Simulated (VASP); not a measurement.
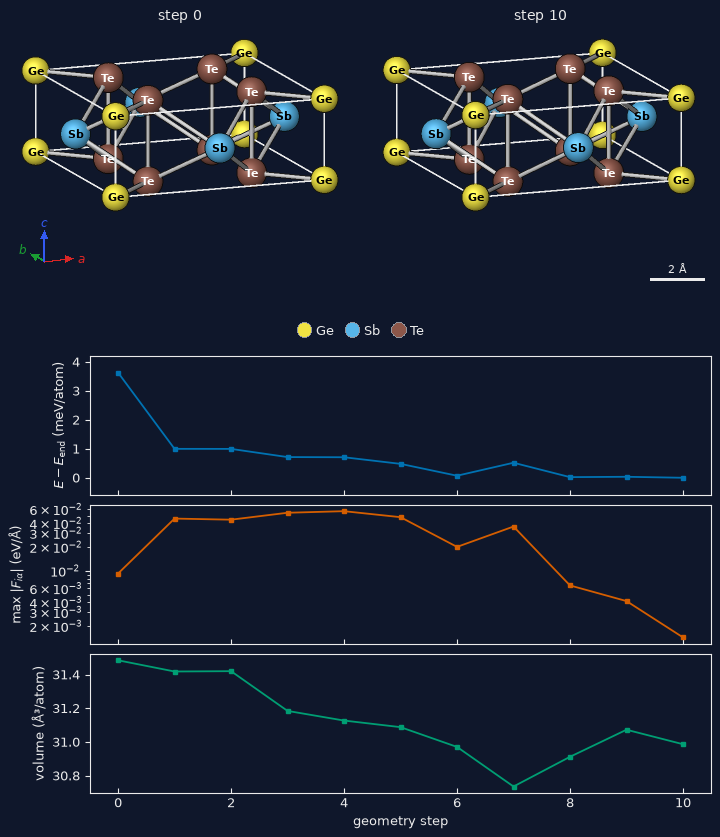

First and last geometry of a relaxation of a crystal of GeSb2Te4 (a generated structure, set up in P4/mmm), with the history of the run. A ball-and-stick model of the cell of the calculation, seen slightly off an axis.

The run lets cell and atoms move.

Method: Kohn-Sham DFT of a periodic cell, PBE, VASP PAW PBE potentials, recommended in VASP.

Input file:
```
PREC = Accurate
ENCUT = 520
EDIFF = 1E-6
ISMEAR = 0
SIGMA = 0.1
LREAL = False
LASPH = True
NELM = 120
ALGO = Normal
ISIF = 3
LWAVE = False
LCHARG = False
GGA = PE
IBRION = 2
NSW = 90
EDIFFG = -0.01
KPAR = 4
```

Command:
```bash
cat potpaw_PBE.64/Ge_d/POTCAR potpaw_PBE.64/Sb/POTCAR potpaw_PBE.64/Te/POTCAR > POTCAR
mpirun -np 4 vasp_std > vasp.out
```

### What do the curves and the structures tell?

It converged. After 10 geometry steps the energy has fallen by 3.6 meV per atom. The largest force component goes from 0.0093 to 0.0014 eV/Å. The pressure goes from −0.07 to 0.00 GPa. The largest moves relative to the cell, 0.035 Å, are those of Te atoms. Sb and Ge stay in place. The drawn cell changes as follows: a = b 8.402 → 8.277 Å (−1.5 %), c 3.122 → 3.166 Å (+1.4 %); the volume changes by −1.6 %. Near-neighbour distances that change, for instance: Te–Te 3.122 → 3.166 Å, Sb–Te 3.356 → 3.328 Å, Ge–Te 2.992 → 2.983 Å. The space group stays P4/mmm (No. 123).

| step | E − E(0), meV/atom | largest force component, eV/Å | pressure, GPa | volume, Å³/atom |
| --- | --- | --- | --- | --- |
| 0 | 0.00 | 0.0093 | -0.07 | 31.485 |
| 1 | -2.63 | 0.0458 | -0.27 | 31.418 |
| 2 | -2.63 | 0.0444 | -0.26 | 31.420 |
| 3 | -2.92 | 0.0543 | 0.03 | 31.184 |
| 4 | -2.92 | 0.0568 | 0.12 | 31.127 |
| 5 | -3.15 | 0.0477 | 0.10 | 31.088 |
| 6 | -3.56 | 0.0201 | 0.09 | 30.970 |
| 7 | -3.11 | 0.0364 | 0.07 | 30.735 |
| 8 | -3.61 | 0.0065 | 0.09 | 30.912 |
| 9 | -3.60 | 0.0042 | -0.15 | 31.073 |
| 10 | -3.63 | 0.0014 | 0.00 | 30.986 |

The PBE cell relaxation behind this (7 atoms in its input) took 4.2 min of wall time on 4 MPI ranks of Intel Xeon 6975P-C (Granite Rapids). The host was shared with other jobs, which can slow a run.

Follow-up:

There is a warning in the output of the VASP run above:

```
Your highest band is occupied at some k-points! Unless you are
performing a calculation for an insulator or semiconductor, without
unoccupied bands, you have included TOO FEW BANDS!! Please increase
the parameter NBANDS in file INCAR to ensure that the highest band
is unoccupied at all k-points. It is always recommended to include
a few unoccupied bands to accelerate the convergence of
molecular-dynamics runs (even for insulators or semiconductors),
since the presence of unoccupied bands improves wavefunction
prediction and helps to suppress 'band-crossings'.
```

With 28 bands the highest one wasn't always empty. A run without an empty band can't tell whether further states should be occupied, and if they should, its results are off.

The run was repeated with this line in the INCAR, and nothing else changed:

```
NBANDS = 40
```

The warning no longer appears.

|  | first run | second run |
| --- | --- | --- |
| relaxed volume per atom (Å³) | 30.99 | 30.98 |
| relaxed length of the first cell vector (Å) | 8.277 | 8.276 |
| relaxed length of the third cell vector (Å) | 3.166 | 3.166 |

Here the values hardly move, which could only be known by checking. The table's cell vectors are those of the input file, which needn't be the axes named or drawn above.

Both runs used VASP 6.6.1, the later one in a build with local bug fixes. The second took 17 min on one core of an Intel Xeon 6975P-C, on a shared host.
